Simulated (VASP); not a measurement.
# From one sheet to two: 1T-CaI2 monolayer, part 5 of 8

Aim: relax 1T-CaI2 monolayer, place its levels against the vacuum, then find how two sheets stack and bind.

VASP 6.6.1, plane waves and PAW; the level of theory is named at each step.

So far. Step 6 (The slab in a field, field 0.1): Energy at zero smearing: -60.82561 eV.

## Step 7: With spin-orbit coupling

This step: r2SCAN with rVV10, spin-orbit coupling; plane waves and PAW (Ca_pv, I) (VASP 6.6.1).

For heavy elements spin-orbit coupling shifts the highest filled levels.

File INCAR:

```
SYSTEM = CaI2
PREC = Normal
ENCUT = 350
EDIFF = 1E-06
NELM = 120
ISMEAR = 0
SIGMA = 0.03
LREAL = .FALSE.
ALGO = Normal
METAGGA = R2SCAN
LUSE_VDW = .TRUE.
IVDW_NL = 2
BPARAM = 11.95
CPARAM = 0.0093
LASPH = .TRUE.
LNONCOLLINEAR = .TRUE.
MAGMOM = 0 0 0 0 0 0 0 0 0
NBANDS = 34
GGA_COMPAT = .FALSE.
LSORBIT = .TRUE.
LWAVE = .FALSE.
LCHARG = .FALSE.
KPAR = 4
IDIPOL = 3
LDIPOL = .TRUE.
DIPOL = 0.5 0.5 0.5
```

File POSCAR:

```
CaI2
1.0
    4.4706327046      0.0000000000      0.0000000000
   -2.2353163523      3.8716814932      0.0000000000
    0.0000000000      0.0000000000     22.0000000000
Ca I
1 2
Direct
    0.0000000000      0.0000000000      0.5000000000
    0.3333333333      0.6666666667      0.4188778001
    0.6666666667      0.3333333333      0.5811221999
```

File KPOINTS:

```
Automatic mesh
0
Gamma
9 9 1
0 0 0
```

File KPOINTS_OPT:

```
Line mode
14
Line-mode
Reciprocal
  0.00000000   0.00000000   0.00000000 GAMMA
  0.50000000   0.00000000   0.00000000 M

  0.50000000   0.00000000   0.00000000 M
  0.33333333   0.33333333   0.00000000 K

  0.33333333   0.33333333   0.00000000 K
  0.00000000   0.00000000   0.00000000 GAMMA
```

Potentials, in the order of the species: Ca_pv and I (PBE family, release 64).

Launch:

```console
$ mpirun -np 4 vasp_ncl
```

The log of the run:

```text
[... set-up lines as in an earlier step ...]
 entering main loop
       N       E                     dE             d eps       ncg     rms          rms(c)
Total rVV10 correction in eV:      0.8106849    27.9805997
Total rVV10 correction in eV:      0.8106849    27.9805997
Total rVV10 correction in eV:      0.8106849    27.9805997
Total rVV10 correction in eV:      0.8106849    27.9805997
DAV:   1     0.132486694000E+03    0.13249E+03   -0.60606E+03   934   0.757E+02
DAV:   2    -0.309210882948E+02   -0.16341E+03   -0.15938E+03   998   0.225E+02
DAV:   3    -0.614343588159E+02   -0.30513E+02   -0.30204E+02  1058   0.108E+02
DAV:   4    -0.635260069560E+02   -0.20916E+01   -0.20875E+01  1200   0.336E+01
DAV:   5    -0.635988752651E+02   -0.72868E-01   -0.72789E-01  1456   0.620E+00    0.677E+00
Total rVV10 correction in eV:      0.8184484    27.9819817
Total rVV10 correction in eV:      0.8184484    27.9819817
Total rVV10 correction in eV:      0.8184484    27.9819817
Total rVV10 correction in eV:      0.8184484    27.9819817
DAV:   6    -0.610414796130E+02    0.25574E+01   -0.54405E-01  1068   0.647E+00    0.452E+00
Total rVV10 correction in eV:      0.8261770    27.9825704
Total rVV10 correction in eV:      0.8261770    27.9825704
Total rVV10 correction in eV:      0.8261770    27.9825704
Total rVV10 correction in eV:      0.8261770    27.9825704
DAV:   7    -0.610440461531E+02   -0.25665E-02   -0.87888E-02  1432   0.274E+00    0.284E+00
Total rVV10 correction in eV:      0.8391232    27.9832820
Total rVV10 correction in eV:      0.8391232    27.9832820
Total rVV10 correction in eV:      0.8391232    27.9832820
Total rVV10 correction in eV:      0.8391232    27.9832820
DAV:   8    -0.610489230794E+02   -0.48769E-02   -0.44957E-02  1088   0.154E+00    0.576E-01
Total rVV10 correction in eV:      0.8409727    27.9831925
Total rVV10 correction in eV:      0.8409727    27.9831925
Total rVV10 correction in eV:      0.8409727    27.9831925
Total rVV10 correction in eV:      0.8409727    27.9831925
DAV:   9    -0.610500436695E+02   -0.11206E-02   -0.37379E-03  1456   0.513E-01    0.365E-01
Total rVV10 correction in eV:      0.8417692    27.9831310
Total rVV10 correction in eV:      0.8417692    27.9831310
Total rVV10 correction in eV:      0.8417692    27.9831310
Total rVV10 correction in eV:      0.8417692    27.9831310
DAV:  10    -0.610506344455E+02   -0.59078E-03   -0.25076E-04  1248   0.117E-01    0.234E-01
Total rVV10 correction in eV:      0.8425522    27.9829752
Total rVV10 correction in eV:      0.8425522    27.9829752
Total rVV10 correction in eV:      0.8425522    27.9829752
Total rVV10 correction in eV:      0.8425522    27.9829752
DAV:  11    -0.610512604846E+02   -0.62604E-03   -0.13847E-04  1120   0.801E-02    0.136E-01
Total rVV10 correction in eV:      0.8436329    27.9826391
Total rVV10 correction in eV:      0.8436329    27.9826391
[...]
Total rVV10 correction in eV:      0.8453366    27.9806554
DAV: 119    -0.610546332164E+02   -0.73434E-05   -0.58433E-05   856   0.748E-02    0.923E-03
Total rVV10 correction in eV:      0.8453364    27.9806533
Total rVV10 correction in eV:      0.8453364    27.9806533
Total rVV10 correction in eV:      0.8453364    27.9806533
Total rVV10 correction in eV:      0.8453364    27.9806533
DAV: 120    -0.610546548166E+02   -0.21600E-04   -0.34122E-05   888   0.591E-02
 -----------------------------------------------------------------------------
|                                                                             |
|           W    W    AA    RRRRR   N    N  II  N    N   GGGG   !!!           |
|           W    W   A  A   R    R  NN   N  II  NN   N  G    G  !!!           |
|           W    W  A    A  R    R  N N  N  II  N N  N  G       !!!           |
|           W WW W  AAAAAA  RRRRR   N  N N  II  N  N N  G  GGG   !            |
|           WW  WW  A    A  R   R   N   NN  II  N   NN  G    G                |
|           W    W  A    A  R    R  N    N  II  N    N   GGGG   !!!           |
|                                                                             |
|     The electronic self-consistency was not achieved in the given           |
|     number of steps (NELM). The forces and other quantities evaluated       |
|     might not be reliable so examine the results carefully. If you find     |
|     spurious results, we suggest increasing NELM, if you were close to      |
|     convergence or switching to a different ALGO or adjusting the           |
|     density mixing parameters otherwise.                                    |
|                                                                             |
 -----------------------------------------------------------------------------

Total rVV10 correction in eV:      0.8453498    27.9805856
Total rVV10 correction in eV:      0.8453498    27.9805856
Total rVV10 correction in eV:      0.8453498    27.9805856
Total rVV10 correction in eV:      0.8453498    27.9805856
Total rVV10 correction in eV:      0.8453356    27.9806431
Total rVV10 correction in eV:      0.8453356    27.9806431
Total rVV10 correction in eV:      0.8453356    27.9806431
Total rVV10 correction in eV:      0.8453356    27.9806431
   1 F= -.61054655E+02 E0= -.61054655E+02  d E =-.939805E-15  mag=    -0.0000    -0.0000    -0.0000
 Start KPOINTS_OPT (optional k-point list driver)
k-point batch [1-12\42]
       N       E                     dE             ncg
DAV:   1    -0.104396491028E+04   -0.30678E+04      928
DAV:   2    -0.296178171241E+04   -0.19178E+04     1008
DAV:   3    -0.334467484235E+04   -0.38289E+03     1108
DAV:   4    -0.336903086201E+04   -0.24356E+02     1176
[...]
DAV:   8    -0.336982618954E+04   -0.55026E-04     1496
DAV:   9    -0.336982619124E+04   -0.16996E-05     1136
DAV:  10    -0.336982619136E+04   -0.12543E-06      872
[...]
k-point batch [37-42\42]
       N       E                     dE             ncg
DAV:   1     0.171640678291E+04   -0.78480E+03      490
DAV:   2     0.786904605057E+03   -0.92950E+03      486
DAV:   3     0.585111017685E+03   -0.20179E+03      592
[... 3 lines left out ...]
DAV:   7     0.573131442414E+03   -0.44773E-03      680
DAV:   8     0.573131421799E+03   -0.20615E-04      744
DAV:   9     0.573131421114E+03   -0.68538E-06      504
```

Elapsed: 22 min, on 4 MPI ranks of Intel Xeon 6975P-C (Granite Rapids), shared host; peak memory 3.2 GiB.

Parts of OUTCAR (step 7):

```text
 k-point     1 :       0.0000    0.0000    0.0000
  band No.  band energies     occupation
    ...
     18      -4.7910      1.00000
     19      -4.3718      1.00000
     20      -4.3718      1.00000
     21      -4.1076      1.00000
     22      -4.1060      1.00000
     23       0.7111      0.00000
     24       0.7111      0.00000
     25       0.7451      0.00000
     26       0.7452      0.00000
     27       0.7509      0.00000
    ...

  Total        0.0484477      0.0484477     -0.0133613     -0.0000000      0.0000000     -0.0000000
  in kB        0.2038415      0.2038415     -0.0562169     -0.0000000      0.0000000     -0.0000000
  external PRESSURE =       0.1171554 kB  Pullay stress =       0.0000000 kB

 POSITION                                       TOTAL-FORCE (eV/Angst)
 -----------------------------------------------------------------------------------
      0.00000      0.00000     11.00000         0.000000      0.000000      0.000000
     -0.00000      2.58112      9.21531         0.000000      0.000000      0.004849
      2.23532      1.29056     12.78469        -0.000000     -0.000000     -0.004849
 -----------------------------------------------------------------------------------
    total drift:                               -0.000000      0.000000      0.000000

  FREE ENERGIE OF THE ION-ELECTRON SYSTEM (eV)
  ---------------------------------------------------
  free  energy   TOTEN  =       -61.0546548166 eV

  energy  without entropy=      -61.0546548166  energy(sigma->0) =      -61.05465482

 vacuum level on the upper side and lower side of the slab         2.597         2.597

 Spin-Orbit-Coupling matrix elements
 Ion:    1  E_soc:     -0.0051531
 Ion:    2  E_soc:     -0.2310383
 Ion:    3  E_soc:     -0.2310383

[... 8 parts as in an earlier step ...]

[... 11 further parts left out ...]
[key lines of the parts left out:]
E-fermi :  -3.9534
```

The electronic loop did not meet EDIFF within NELM cycles, so this run is left out of the comparison.

## Step 8: A rigid stacking

This step: r2SCAN with rVV10; plane waves and PAW (Ca_pv, I) (VASP 6.6.1).

System of this step: bilayer of 1T-CaI2 monolayer. The cell holds 6 atoms: 2 Ca and 4 I. Its edges and angles: a = 4.471 Å, b = 4.471 Å, c = 27.239 Å, α = 90.0°, β = 90.0°, γ = 120.0°. upper sheet same orientation, shifted by (0.00, 0.00). Vacuum lies along c.

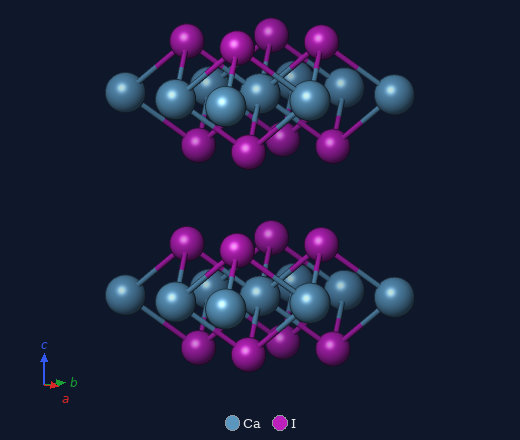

The cell of this step (calcium blue, iodine pink). 2×2×1 cells are drawn. Some periodic images of atoms are drawn too.

Two rigid sheets are set at a typed distance in several high-symmetry stackings, to find where to start. The upper sheet is shifted or turned in the plane and never flipped over.

Changes to INCAR since step 7:

```diff
@@ -3,3 +3,3 @@
 ENCUT = 350
-EDIFF = 1E-06
+EDIFF = 1E-05
 NELM = 120
@@ -15,7 +15,4 @@
 LASPH = .TRUE.
-LNONCOLLINEAR = .TRUE.
-MAGMOM = 0 0 0 0 0 0 0 0 0
-NBANDS = 34
-GGA_COMPAT = .FALSE.
-LSORBIT = .TRUE.
+NBANDS = 28
+LORBIT = 11
 LWAVE = .FALSE.
```

File POSCAR:

```
CaI2
1.0
    4.4706327046      0.0000000000      0.0000000000
   -2.2353163523      3.8716814932      0.0000000000
    0.0000000000      0.0000000000     27.2387535912
Ca I
2 4
Direct
    0.0000000000      0.0000000000      0.3775755900
    0.0000000000      0.0000000000      0.6224244100
    0.3333333300      0.6666666700      0.3120553900
    0.6666666700      0.3333333300      0.4430957800
    0.3333333300      0.6666666700      0.5569042200
    0.6666666700      0.3333333300      0.6879446100
```

KPOINTS is that of step 7.

Launch:

```console
$ mpirun -np 4 vasp_std
```

The log of the run:

```text
[banner, memory and clock lines left out]
running    4 mpi-ranks, on    1 nodes
 distrk:  each k-point on    1 cores,    4 groups
 distr:  one band on    1 cores,    1 groups

 POSCAR found type information on POSCAR CaI
 POSCAR found :  2 types and       6 ions
 [... a notice as in an earlier step ...]

 [... a notice as in an earlier step ...]

 LDA part: xc-table for (None), standard interpolation
 POSCAR, INCAR and KPOINTS ok, starting setup
 FFT: planning ... GRIDC
 FFT: planning ... GRID_SOFT
[... 20 lines left out ...]
Total rVV10 correction in eV:      1.5145088    55.9628798
Total rVV10 correction in eV:      1.5145088    55.9628798
DAV:   7    -0.121766309447E+03   -0.15838E-01   -0.36217E-01  1160   0.436E+00    0.137E+00
Total rVV10 correction in eV:      1.5177460    55.9625947
Total rVV10 correction in eV:      1.5177460    55.9625947
Total rVV10 correction in eV:      1.5177460    55.9625947
Total rVV10 correction in eV:      1.5177460    55.9625947
DAV:   8    -0.121772764787E+03   -0.64553E-02   -0.26463E-02   984   0.815E-01    0.120E+00
Total rVV10 correction in eV:      1.5218148    55.9625653
Total rVV10 correction in eV:      1.5218148    55.9625653
Total rVV10 correction in eV:      1.5218148    55.9625653
Total rVV10 correction in eV:      1.5218148    55.9625653
DAV:   9    -0.121774772213E+03   -0.20074E-02   -0.24723E-03  1144   0.288E-01    0.914E-01
Total rVV10 correction in eV:      1.5303301    55.9622591
Total rVV10 correction in eV:      1.5303301    55.9622591
Total rVV10 correction in eV:      1.5303301    55.9622591
Total rVV10 correction in eV:      1.5303301    55.9622591
DAV:  10    -0.121778087085E+03   -0.33149E-02   -0.24615E-03   816   0.369E-01    0.335E-01
Total rVV10 correction in eV:      1.5341128    55.9621772
Total rVV10 correction in eV:      1.5341128    55.9621772
Total rVV10 correction in eV:      1.5341128    55.9621772
Total rVV10 correction in eV:      1.5341128    55.9621772
DAV:  11    -0.121777897842E+03    0.18924E-03   -0.13899E-03   920   0.208E-01    0.891E-02
Total rVV10 correction in eV:      1.5347219    55.9619787
Total rVV10 correction in eV:      1.5347219    55.9619787
Total rVV10 correction in eV:      1.5347219    55.9619787
Total rVV10 correction in eV:      1.5347219    55.9619787
DAV:  12    -0.121778245807E+03   -0.34796E-03   -0.14714E-04  1184   0.616E-02    0.530E-02
Total rVV10 correction in eV:      1.5358040    55.9616233
Total rVV10 correction in eV:      1.5358040    55.9616233
Total rVV10 correction in eV:      1.5358040    55.9616233
Total rVV10 correction in eV:      1.5358040    55.9616233
DAV:  13    -0.121778851674E+03   -0.60587E-03   -0.20482E-04   816   0.668E-02    0.140E-02
Total rVV10 correction in eV:      1.5361718    55.9614392
Total rVV10 correction in eV:      1.5361718    55.9614392
Total rVV10 correction in eV:      1.5361718    55.9614392
Total rVV10 correction in eV:      1.5361718    55.9614392
DAV:  14    -0.121779090197E+03   -0.23852E-03   -0.30415E-05   772   0.254E-02    0.297E-02
Total rVV10 correction in eV:      1.5364000    55.9611896
Total rVV10 correction in eV:      1.5364000    55.9611896
Total rVV10 correction in eV:      1.5364000    55.9611896
Total rVV10 correction in eV:      1.5364000    55.9611896
DAV:  15    -0.121779490199E+03   -0.40000E-03   -0.63487E-05   712   0.338E-02    0.173E-02
Total rVV10 correction in eV:      1.5363978    55.9611648
Total rVV10 correction in eV:      1.5363978    55.9611648
Total rVV10 correction in eV:      1.5363978    55.9611648
Total rVV10 correction in eV:      1.5363978    55.9611648
DAV:  16    -0.121779584824E+03   -0.94624E-04   -0.64660E-06   684   0.146E-02    0.650E-03
Total rVV10 correction in eV:      1.5363810    55.9611647
Total rVV10 correction in eV:      1.5363810    55.9611647
Total rVV10 correction in eV:      1.5363810    55.9611647
Total rVV10 correction in eV:      1.5363810    55.9611647
DAV:  17    -0.121779611319E+03   -0.26496E-04   -0.10404E-06   496   0.750E-03    0.566E-03
Total rVV10 correction in eV:      1.5363285    55.9611647
Total rVV10 correction in eV:      1.5363285    55.9611647
Total rVV10 correction in eV:      1.5363285    55.9611647
Total rVV10 correction in eV:      1.5363285    55.9611647
DAV:  18    -0.121779671387E+03   -0.60068E-04   -0.85186E-06   612   0.145E-02    0.489E-03
Total rVV10 correction in eV:      1.5363077    55.9611649
Total rVV10 correction in eV:      1.5363077    55.9611649
Total rVV10 correction in eV:      1.5363077    55.9611649
Total rVV10 correction in eV:      1.5363077    55.9611649
DAV:  19    -0.121779677883E+03   -0.64958E-05   -0.12391E-06   516   0.756E-03
Total rVV10 correction in eV:      1.5363045    55.9611683
Total rVV10 correction in eV:      1.5363045    55.9611683
Total rVV10 correction in eV:      1.5363045    55.9611683
Total rVV10 correction in eV:      1.5363045    55.9611683
Total rVV10 correction in eV:      1.5363067    55.9611650
Total rVV10 correction in eV:      1.5363067    55.9611650
Total rVV10 correction in eV:      1.5363067    55.9611650
Total rVV10 correction in eV:      1.5363067    55.9611650
   1 F= -.12177968E+03 E0= -.12177968E+03  d E =-.183552E-12
```

Elapsed: 90 s, on 4 MPI ranks; peak memory 1.8 GiB; 6 min of CPU time.

Parts of OUTCAR (step 8):

```text
   k-points           NKPTS =     12   k-points in BZ     NKDIM =     12   number of bands    NBANDS=     28

   ENCUT  =  350.0 eV  25.72 Ry    5.07 a.u.   6.82  6.82 41.55*2*pi/ulx,y,z

   NELECT =      44.0000    total number of electrons

 E-fermi :  -2.6051

 k-point     1 :       0.0000    0.0000    0.0000
  band No.  band energies     occupation
    ...
     18      -2.9489      2.00000
     19      -2.9489      2.00000
     20      -2.8303      2.00000
     21      -2.8302      2.00000
     22      -2.7877      2.00000
     23       2.2260      0.00000
     24       2.2443      0.00000
     25       2.2845      0.00000
     26       2.2848      0.00000
     27       2.3314      0.00000
    ...

  Total        0.1572501      0.1572501      0.4780913     -0.0000000      0.0000000      0.0000000
  in kB        0.5343743      0.5343743      1.6246716     -0.0000000      0.0000000      0.0000000
  external PRESSURE =       0.8978067 kB  Pullay stress =       0.0000000 kB

 POSITION                                       TOTAL-FORCE (eV/Angst)
 -----------------------------------------------------------------------------------
      0.00000      0.00000     10.28469         0.000000     -0.000000     -0.022808
      0.00000      0.00000     16.95407        -0.000000      0.000000      0.022808
     -0.00000      2.58112      8.50000         0.000000     -0.000000      0.020788
      2.23532      1.29056     12.06938         0.000000     -0.000000     -0.193730
     -0.00000      2.58112     15.16938        -0.000000      0.000000      0.193730
      2.23532      1.29056     18.73875        -0.000000      0.000000     -0.020788
 -----------------------------------------------------------------------------------
    total drift:                                0.000000     -0.000000     -0.000000

  FREE ENERGIE OF THE ION-ELECTRON SYSTEM (eV)
  ---------------------------------------------------
  free  energy   TOTEN  =      -121.7796778833 eV

  energy  without entropy=     -121.7796778833  energy(sigma->0) =     -121.77967788

 vacuum level on the upper side and lower side of the slab         4.020         4.020

[... 3 parts as in an earlier step ...]

[... 13 further parts left out ...]
```

Numbers from this step:

- electronic cycles: 19
- electrons: 44
- free energy (TOTEN): -121.7797 eV
- Fermi energy: -2.605 eV
- dipole moment: 0, 0, 0 e·Å
- gap on the k-mesh: 4.096 eV
- least direct gap on the k-mesh: 4.615 eV

Force by atom:

```csv
atom,x (eV/Å),y (eV/Å),z (eV/Å),size
Ca1,0.000,0.000,-0.023,0.023
Ca2,0.000,0.000,0.023,0.023
I3,0.000,0.000,0.021,0.021
I4,0.000,0.000,-0.194,0.194
I5,0.000,0.000,0.194,0.194
I6,0.000,0.000,-0.021,0.021
```

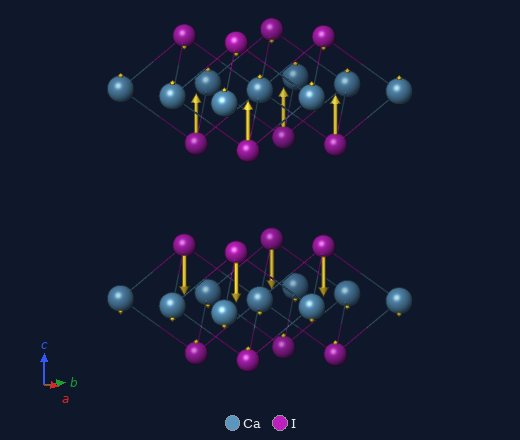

Force as arrows, the longest 0.194 eV/Å. 2×2×1 cells are drawn. Some periodic images of atoms are drawn too.

Energy at zero smearing: -121.77968 eV.

## Getting the failed run to converge

The band run in step 7 didn't reach self-consistency in the 120 steps that NELM allowed.

VASP says so:

```text
 -----------------------------------------------------------------------------
|                                                                             |
|           W    W    AA    RRRRR   N    N  II  N    N   GGGG   !!!           |
|           W    W   A  A   R    R  NN   N  II  NN   N  G    G  !!!           |
|           W    W  A    A  R    R  N N  N  II  N N  N  G       !!!           |
|           W WW W  AAAAAA  RRRRR   N  N N  II  N  N N  G  GGG   !            |
|           WW  WW  A    A  R   R   N   NN  II  N   NN  G    G                |
|           W    W  A    A  R    R  N    N  II  N    N   GGGG   !!!           |
|                                                                             |
|     The electronic self-consistency was not achieved in the given           |
|     number of steps (NELM). The forces and other quantities evaluated       |
|     might not be reliable so examine the results carefully. If you find     |
|     spurious results, we suggest increasing NELM, if you were close to      |
|     convergence or switching to a different ALGO or adjusting the           |
|     density mixing parameters otherwise.                                    |
|                                                                             |
 -----------------------------------------------------------------------------
```

The first run and the new tries:

| run | outcome | wall time |
| --- | --- | --- |
| first run | not converged after 120 cycles | 22 min |
| the same settings | not converged after 120 cycles | 14 min |
| more electronic steps | not converged after 400 cycles | 54 min |
| gentler mixing of the density and more electronic steps | converged after 245 cycles | 28 min |

The first run was on 4 MPI ranks of Intel Xeon 6975P-C (Granite Rapids), shared host. The new runs used another build of VASP 6.6.1, on 16 MPI ranks of AMD EPYC (Zen 3) in a virtual machine, shared host. The input that worked differs from the first in these lines:

```diff
-NELM = 120
+NELM = 400
+AMIN = 0.01
+AMIX = 0.1
+BMIX = 1
+AMIX_MAG = 0.4
+BMIX_MAG = 1
```

VASP rounds the bands to 36 for these ranks. Started by `mpirun -np 16 vasp_ncl`, it ends with:

```text
DAV: 245    -0.610544148850E+02    0.76140E-06   -0.28897E-06   776   0.167E-02
Total rVV10 correction in eV:      0.8453412    27.9805856
Total rVV10 correction in eV:      0.8453412    27.9805856
Total rVV10 correction in eV:      0.8453412    27.9805856
Total rVV10 correction in eV:      0.8453412    27.9805856
Total rVV10 correction in eV:      0.8453283    27.9806975
Total rVV10 correction in eV:      0.8453283    27.9806975
Total rVV10 correction in eV:      0.8453283    27.9806975
Total rVV10 correction in eV:      0.8453283    27.9806975
   1 F= -.61054415E+02 E0= -.61054415E+02  d E =-.502431E-13  mag=    -0.0000     0.0000     0.0000
```

Among its results: energy -61.0544 eV; gap 3.981 eV. A cycle that is hard to converge can have several self-consistent states close together, and this doesn't show that it found the lowest.

[end of part 5 of 8]

[Lines on the potential files, build, host, timing and source positions are cut from VASP's logs without a mark.]

[Logs are printed without paths, hosts, clocks, repeated set-up lines and the standing remarks that a program may print on its own settings, such as how far it seeks lower states.]

[Hosts, paths, dates, database ids (printed as entryN), source tags and the programs' standing remarks are cut or masked in the printed files.]

[Runs that stopped without an error message from VASP are left out.]
